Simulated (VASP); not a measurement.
**SiC: band-structure run**

System: SiC (2 atoms in the cell).
Method: Kohn-Sham DFT of a periodic cell, PBE, VASP PAW PBE potentials, recommended, no spin polarisation (VASP 6.6.1).

The structure derives from an entry of the Crystallography Open Database.

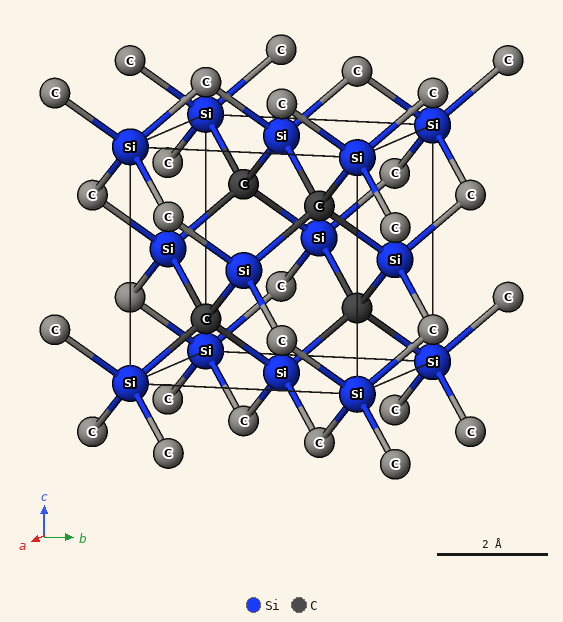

**Figure 1.** The structure as given in the input (ball-and-stick view of the cell 4 times as large as that of the calculation, set on its symmetry axes, seen slightly off an axis; neighbours outside the cell are drawn fainter). An atom can appear more than once, as a periodic image. Near neighbours in the periodic cell (some may lie outside the picture): Si has 4 C at 1.89 Å; C has 4 Si at 1.89 Å.

## Key numbers

- outcome: converged
- space group (tolerance 0.01 Å): F-43m (216)
- electrons treated: 8
- free energy: −15.0642 eV
- gap on the k-point mesh: 1.36 eV
- gap on the band path: 1.36 eV
- pressure: −0.01 GPa
- largest force (length of the vector): under 0.001 eV/Å
- hardware: 1 thread of Intel Xeon @ 2.50GHz (Skylake/Cascade Lake), 128 GiB of memory available, shared host
- wall time: 12 s
- peak memory: 0.12 GiB

## INCAR
```
SYSTEM = SiC
ALGO     = Normal         ! electronic algorithm
EDIFF    = 1E-7           ! SCF threshold, eV
ENCUT    = 350            ! plane-wave cutoff, eV
GGA      = PE             ! functional
ISIF     = 2              ! what is computed and relaxed
ISMEAR   = 0              ! smearing method
LASPH    = .TRUE.         ! aspherical terms in the spheres
LCHARG   = .FALSE.        ! write CHGCAR
LREAL    = .FALSE.        ! projectors in reciprocal space
LWAVE    = .FALSE.        ! write WAVECAR
NELM     = 60             ! most SCF steps
PREC     = Accurate       ! precision mode
SIGMA    = 0.02           ! smearing width, eV
```

## KPOINTS
```
k-points
0
G
  12 12 12
  0 0 0
```

## KPOINTS_OPT
```
path GXWKGLUWLK,UX
10
line-mode
reciprocal
 0.0000000000  0.0000000000  0.0000000000  G
 0.5000000000  0.0000000000  0.5000000000  X

 0.5000000000  0.0000000000  0.5000000000  X
 0.5000000000  0.2500000000  0.7500000000  W

 0.5000000000  0.2500000000  0.7500000000  W
 0.3750000000  0.3750000000  0.7500000000  K

 0.3750000000  0.3750000000  0.7500000000  K
 0.0000000000  0.0000000000  0.0000000000  G

 0.0000000000  0.0000000000  0.0000000000  G
 0.5000000000  0.5000000000  0.5000000000  L

 0.5000000000  0.5000000000  0.5000000000  L
 0.6250000000  0.2500000000  0.6250000000  U

 0.6250000000  0.2500000000  0.6250000000  U
 0.5000000000  0.2500000000  0.7500000000  W

 0.5000000000  0.2500000000  0.7500000000  W
 0.5000000000  0.5000000000  0.5000000000  L

 0.5000000000  0.5000000000  0.5000000000  L
 0.3750000000  0.3750000000  0.7500000000  K

 0.6250000000  0.2500000000  0.6250000000  U
 0.5000000000  0.0000000000  0.5000000000  X
```

## POSCAR
```
SiC                                     
1.0
    0.0000000000      2.1782742773      2.1782742773
    2.1782742773      0.0000000000      2.1782742773
    2.1782742773      2.1782742773      0.0000000000
  Si              C             
     1     1
Direct
     0.0000000000000000    0.0000000000000000    0.0000000000000000
     0.2500000000000000    0.2500000000000000    0.2500000000000000
```

Run as:
```bash
cat potpaw_PBE.64/Si/POTCAR potpaw_PBE.64/C/POTCAR > POTCAR
mpirun -np 1 vasp_std > vasp.out
```

## OSZICAR
```
N       E                     dE             d eps       ncg     rms          rms(c)
DAV:   1    -0.161289582527E+01   -0.16129E+01   -0.33894E+03  1272   0.607E+02
DAV:   2    -0.166732360833E+02   -0.15060E+02   -0.13854E+02  1704   0.864E+01
DAV:   3    -0.168691350311E+02   -0.19590E+00   -0.19590E+00  1264   0.122E+01
DAV:   4    -0.168696990454E+02   -0.56401E-03   -0.56401E-03  1800   0.668E-01
DAV:   5    -0.168696995223E+02   -0.47696E-06   -0.47696E-06  1344   0.108E-02    0.873E+00
DAV:   6    -0.151298632349E+02    0.17398E+01   -0.71744E+00  1264   0.151E+01    0.389E+00
DAV:   7    -0.150714413925E+02    0.58422E-01   -0.35807E-01  1768   0.414E+00    0.177E+00
DAV:   8    -0.150638335602E+02    0.76078E-02   -0.18624E-02  1192   0.122E+00    0.157E-01
DAV:   9    -0.150641022056E+02   -0.26865E-03   -0.79580E-04  1800   0.237E-01    0.104E-01
DAV:  10    -0.150642067446E+02   -0.10454E-03   -0.19397E-04  1552   0.111E-01    0.217E-02
DAV:  11    -0.150642075438E+02   -0.79917E-06   -0.37459E-05  1456   0.376E-02    0.530E-03
DAV:  12    -0.150642077412E+02   -0.19735E-06   -0.13838E-06  1392   0.906E-03    0.132E-03
DAV:  13    -0.150642077996E+02   -0.58444E-07   -0.13390E-07  1072   0.301E-03
   1 F= -.15064208E+02 E0= -.15064208E+02  d E =-.572061E-34
       N       E                     dE             ncg
DAV:   1     0.236576306727E+04   -0.15195E+05     1216
DAV:   2     0.130611692472E+04   -0.10596E+04     1648
DAV:   3     0.129275623482E+04   -0.13361E+02     1400
DAV:   4     0.129272054864E+04   -0.35686E-01     1832
DAV:   5     0.129272052715E+04   -0.21489E-04     1344
DAV:   6     0.129272052707E+04   -0.86875E-07     1704
       N       E                     dE             ncg
DAV:   1     0.112799374555E+05   -0.77955E+04      472
DAV:   2     0.109241582206E+05   -0.35578E+03      616
DAV:   3     0.109200290537E+05   -0.41292E+01      552
DAV:   4     0.109200198324E+05   -0.92213E-02      744
DAV:   5     0.109200198209E+05   -0.11493E-04      528
DAV:   6     0.109200198208E+05   -0.94951E-07      736
```

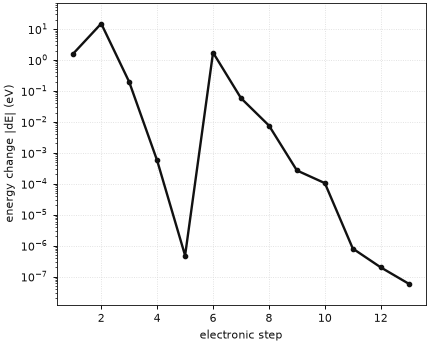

**Figure 2.** Convergence of the self-consistent field: energy change |dE| against the electronic step. It takes 13 electronic steps. The density is held fixed in the first few steps, and dE rises again when its update begins.

## Parts of OUTCAR
```
SYSTEM = SiC
   EDIFF = 1E-7
   ENCUT = 350
   GGA = PE
   ISIF = 2
   ISMEAR = 0
   LASPH = .TRUE.
   LREAL = .FALSE.
   NELM = 60
   PREC = Accurate

 ion  position               nearest neighbor table
   1  0.000  0.000  0.000-   2 1.89   2 1.89   2 1.89   2 1.89
   2  0.250  0.250  0.250-   1 1.89   1 1.89   1 1.89   1 1.89

  LATTYP: Found a face centered cubic cell.
 ALAT       =     4.3565485546

  Lattice vectors:

 A1 = (   0.0000000000,   2.1782742773,   2.1782742773)
 A2 = (   2.1782742773,   0.0000000000,   2.1782742773)
 A3 = (   2.1782742773,   2.1782742773,   0.0000000000)

Analysis of symmetry for initial positions (statically):
=====================================================================
 Subroutine PRICEL returns:
 Original cell was already a primitive cell.

 Routine SETGRP: Setting up the symmetry group for a
 face centered cubic supercell.

 Subroutine GETGRP returns: Found 24 space group operations
 (whereof 24 operations were pure point group operations)
 out of a pool of 48 trial point group operations.

The static configuration has the point symmetry T_d .

Analysis of symmetry for dynamics (positions and initial velocities):
=====================================================================
 Subroutine PRICEL returns:
 Original cell was already a primitive cell.

 Routine SETGRP: Setting up the symmetry group for a
 face centered cubic supercell.

 Subroutine GETGRP returns: Found 24 space group operations
 (whereof 24 operations were pure point group operations)
 out of a pool of 48 trial point group operations.

The dynamic configuration has the point symmetry T_d .

 Subroutine INISYM returns: Found 24 space group operations
 (whereof 24 operations are pure point group operations),
 and found     1 'primitive' translations

----------------------------------------------------------------------------------------

                                     Primitive cell

  volume of cell :      20.6713

  direct lattice vectors                    reciprocal lattice vectors
     0.000000000  2.178274277  2.178274277    -0.229539505  0.229539505  0.229539505
     2.178274277  0.000000000  2.178274277     0.229539505 -0.229539505  0.229539505
     2.178274277  2.178274277  0.000000000     0.229539505  0.229539505 -0.229539505

  length of vectors
     3.080545026  3.080545026  3.080545026     0.397574086  0.397574086  0.397574086

  position of ions in fractional coordinates (direct lattice)
     0.000000000  0.000000000  0.000000000
     0.250000000  0.250000000  0.250000000

  ion indices of the primitive-cell ions
   primitive index   ion index
                 1           1
                 2           2

----------------------------------------------------------------------------------------

 KPOINTS: k-points

Automatic generation of k-mesh.
 Grid dimensions read from file:
 generate k-points for:   12   12   12

 Generating k-lattice:

  Cartesian coordinates                     Fractional coordinates (reciprocal lattice)
    -0.019128292  0.019128292  0.019128292     0.083333333  0.000000000  0.000000000
     0.019128292 -0.019128292  0.019128292     0.000000000  0.083333333  0.000000000
     0.019128292  0.019128292 -0.019128292     0.000000000  0.000000000  0.083333333

  Length of vectors
     0.033131174  0.033131174  0.033131174

  Shift w.r.t. Gamma in fractional coordinates (k-lattice)
     0.000000000  0.000000000  0.000000000

 Subroutine IBZKPT returns following result:
 ===========================================

 Found     72 irreducible k-points:

 Following reciprocal coordinates:
            Coordinates               Weight
  0.000000  0.000000  0.000000      1.000000
  0.083333  0.000000  0.000000      8.000000
  0.166667  0.000000  0.000000      8.000000
  0.250000  0.000000  0.000000      8.000000
  0.333333  0.000000  0.000000      8.000000
  0.416667  0.000000  0.000000      8.000000
  0.500000  0.000000  0.000000      4.000000
  0.083333  0.083333  0.000000      6.000000
  0.166667  0.083333  0.000000     24.000000
  0.250000  0.083333  0.000000     24.000000
  0.333333  0.083333  0.000000     24.000000
  0.416667  0.083333  0.000000     24.000000
  0.500000  0.083333  0.000000     24.000000
 -0.416667  0.083333  0.000000     24.000000
 -0.333333  0.083333  0.000000     24.000000
 -0.250000  0.083333  0.000000     24.000000
 -0.166667  0.083333  0.000000     24.000000
 -0.083333  0.083333  0.000000     12.000000
  0.166667  0.166667  0.000000      6.000000
  0.250000  0.166667  0.000000     24.000000
  0.333333  0.166667  0.000000     24.000000
  0.416667  0.166667  0.000000     24.000000
  0.500000  0.166667  0.000000     24.000000
 -0.416667  0.166667  0.000000     24.000000
 [... further k-points ...]
   k-points           NKPTS =     72   k-points in BZ     NKDIM =     72   number of bands    NBANDS=      8
   number of dos      NEDOS =    301   number of ions     NIONS =      2
   total plane-waves  NPLWV =   8000
   dimension x,y,z NGX =    20 NGY =   20 NGZ =   20
   dimension x,y,z NGXF=    40 NGYF=   40 NGZF=   40
   ions per type =               1   1
   NGX,Y,Z   is equivalent  to a cutoff of  10.79, 10.79, 10.79 a.u.
   NGXF,Y,Z  is equivalent  to a cutoff of  21.59, 21.59, 21.59 a.u.
 SYSTEM =  SiC
   PREC   = accura    normal or accurate (medium, high low for compatibility)
   ISTART =      0    job   : 0-new  1-cont  2-samecut
   ICHARG =      2    charge: 1-file 2-atom 10-const
   ISPIN  =      1    spin polarized calculation?
   LNONCOLLINEAR =      F non collinear calculations
   LSORBIT =      F    spin-orbit coupling
   LASPH  =      T    aspherical Exc in radial PAW
   ENCUT  =  350.0 eV  25.72 Ry    5.07 a.u.   4.70  4.70  4.70*2*pi/ulx,y,z
   NELM   =     60;   NELMIN=  2; NELMDL= -5     # of ELM steps
   EDIFF  = 0.1E-06   stopping-criterion for ELM
   LREAL  =      F    real-space projection
   EDIFFG = 0.1E-05   stopping-criterion for IOM
   NSW    =      0    number of steps for IOM
   IBRION =     -1    ionic relax: 0-MD 1-quasi-New 2-CG
   NFREE  =      0    steps in history (QN), initial steepest desc. (CG)
   ISIF   =      2    stress and relaxation
   ISYM   =      2    0-nonsym 1-usesym 2-fastsym
   POTIM  = 0.5000    time-step for ionic-motion
   TEBEG  =    0.0;   TEEND  =   0.0 temperature during run
   PSTRESS=    0.0 pullay stress
   NELECT =       8.0000    total number of electrons
   NUPDOWN=      -1.0000    fix difference up-down
   EMIN   =  10.00;   EMAX   =-10.00  energy-range for DOS
   EFERMI =   0.00;   METHOD = LEGACY
   ISMEAR =     0;   SIGMA  =   0.02  broadening in eV -4-tet -1-fermi 0-gaus
   EFERMI_NEDOS =   21; number of points for ismear=-14 and -15
   IALGO  =     38    algorithm
   IMIX   =      4    mixing-type and parameters
     AMIX     =   0.40;   BMIX     =  1.00
     AMIX_MAG =   1.60;   BMIX_MAG =  1.00
  volume/ion in A,a.u.               =      10.34        69.75
  Fermi-wavevector in a.u.,A,eV,Ry     =   1.193023  2.254487 19.365235  1.423305
  Thomas-Fermi vector in A             =   2.329048
   LORBIT       =      0    0 simple, 1 ext, 2 COOP (PROOUT), +10 PAW based schemes
   GGA     = PE    functional components
   LHFCALC =     F    Hartree Fock is set to
   AEXX    =    0.0000 exact exchange contribution
   IVDW    =     0    specifies the selected vdW correction
   LEPSILON=     F    determine dielectric tensor
   LRPA    =     F    only Hartree local field effects (RPA)
 non-spin polarized calculation
 Gauss-broadening in eV      SIGMA  =   0.02
  energy-cutoff  :      350.00
  volume of cell :       20.67
 maximum number of plane-waves:       331
   NGX =  9   NGY =  9   NGZ =  9

 number of electron       8.0000002 magnetization

 Free energy of the ion-electron system (eV)
  ---------------------------------------------------
  ext. energy  EPLUGINS =         0.00000000
  ---------------------------------------------------
  free energy    TOTEN  =       -15.06420780 eV

  energy without entropy =      -15.06420780  energy(sigma->0) =      -15.06420780

 E-fermi :   8.2753     XC(G=0): -11.3603     alpha+bet :-16.4512

 val. band max:        8.1104021714   @ k =   0.0000   0.0000   0.0000
 cond. band min:       9.4753249661   @ k =   0.5000   0.5000   0.0000
 fundamental gap:      1.3649227947
 Fermi energy:         8.2753334439

 k-point     1 :       0.0000    0.0000    0.0000
  band No.  band energies     occupation
      1      -7.3015      2.00000
      2       8.1104      2.00000
      3       8.1104      2.00000
      4       8.1104      2.00000
      5      14.3430      0.00000
      6      15.4357      0.00000
      7      15.4357      0.00000
      8      15.4357      0.00000

 k-point     2 :       0.0833    0.0000    0.0000
  band No.  band energies     occupation
      1      -7.1656      2.00000
      2       7.3930      2.00000
      3       8.0212      2.00000
      4       8.0212      2.00000
      5      14.5871      0.00000
      6      15.5934      0.00000
      7      15.6125      0.00000
      8      15.6125      0.00000

 k-point     3 :       0.1667    0.0000    0.0000
  band No.  band energies     occupation
      1      -6.7622      2.00000
      2       5.7446      2.00000
      3       7.7904      2.00000
      4       7.7904      2.00000
      5      14.4632      0.00000
      6      15.9576      0.00000
      7      15.9576      0.00000
      8      16.4926      0.00000

 k-point     4 :       0.2500    0.0000    0.0000
  band No.  band energies     occupation
      1      -6.1058      2.00000
      2       3.8221      2.00000
      3       7.5148      2.00000
      4       7.5148      2.00000
      5      14.1112      0.00000
      6      16.0410      0.00000
      7      16.0410      0.00000
      8      17.5083      0.00000

 k-point     5 :       0.3333    0.0000    0.0000
  band No.  band energies     occupation
      1      -5.2358      2.00000
      2       1.9365      2.00000
      3       7.2764      2.00000
      4       7.2764      2.00000
      5      13.8080      0.00000
      6      15.7750      0.00000
      7      15.7750      0.00000
      8      18.0769      0.00000

 [... the levels of 18 k-points are left out ...]

 k-point    24 :      -0.4167    0.1667    0.0000
  band No.  band energies     occupation
      1      -3.4145      2.00000
      2       0.1046      2.00000
      3       5.0305      2.00000
      4       6.6100      2.00000
      5      13.2754      0.00000
      6      15.8665      0.00000
      7      16.6811      0.00000
      8      19.3598      0.00000

 [... further k-points ...]

------------------------ aborting loop because EDIFF is reached ----------------------------------------

  FORCE on cell =-STRESS in cart. coord.  units (eV):
  Direction    XX          YY          ZZ          XY          YZ          ZX
  --------------------------------------------------------------------------------------
  -------------------------------------------------------------------------------------
  Total       -0.0016891     -0.0016891     -0.0016891      0.0000000      0.0000000     -0.0000000
  in kB       -0.1309174     -0.1309174     -0.1309174      0.0000000      0.0000000     -0.0000000
  external PRESSURE =      -0.1309174 kB  Pullay stress =       0.0000000 kB

 VOLUME and BASIS-vectors are now :
 -----------------------------------------------------------------------------
  energy-cutoff  :      350.00
  volume of cell :       20.67
      direct lattice vectors                 reciprocal lattice vectors
     0.000000000  2.178274277  2.178274277    -0.229539505  0.229539505  0.229539505
     2.178274277  0.000000000  2.178274277     0.229539505 -0.229539505  0.229539505
     2.178274277  2.178274277  0.000000000     0.229539505  0.229539505 -0.229539505

 POSITION                                       TOTAL-FORCE (eV/Angst)
 -----------------------------------------------------------------------------------
      0.00000      0.00000      0.00000         0.000000      0.000000      0.000000
      1.08914      1.08914      1.08914        -0.000000     -0.000000     -0.000000
 -----------------------------------------------------------------------------------
    total drift:                               -0.000000     -0.000000     -0.000000

  FREE ENERGIE OF THE ION-ELECTRON SYSTEM (eV)
  ---------------------------------------------------
  free  energy   TOTEN  =       -15.0642077996 eV

  energy  without entropy=      -15.0642077996  energy(sigma->0) =      -15.06420780
```

## CONTCAR
```
SiC
   1.00000000000000
     0.0000000000000000    2.1782742772999999    2.1782742772999999
     2.1782742772999999    0.0000000000000000    2.1782742772999999
     2.1782742772999999    2.1782742772999999    0.0000000000000000
  Si              C
     1     1
Direct
     0.0000000000000000    0.0000000000000000    0.0000000000000000
     0.2500000000000000    0.2500000000000000    0.2500000000000000

  0.00000000E+00  0.00000000E+00  0.00000000E+00
  0.00000000E+00  0.00000000E+00  0.00000000E+00
```

A closer look at the VASP input:

A setting needs another look in the VASP run above. ENCUT = 350 eV lies below the default cutoff (ENMAX) of the C potential. An incomplete basis shows most in the stress, where it acts as a false pressure (Pulay stress), and so also in a relaxed cell. The usual choice for stresses is about 1.3 times the largest ENMAX.

So the calculation was run again with this line in the INCAR, and nothing else changed:

```
ENCUT = 520
```

|  | first run | second run |
| --- | --- | --- |
| pressure (GPa) | -0.01 | 3.43 |
| gap on the k mesh (eV) | 1.36 | 1.36 |

With the change the pressure rises by 3.44 GPa. As far as this setting goes, the second run's values are the better ones. The other settings and the input cell are as before, and weren't tested.

Both runs used VASP 6.6.1, the later one in a build with local bug fixes that don't change this comparison. The second took 9 s on one core of an Intel Xeon 6975P-C, on a shared host.
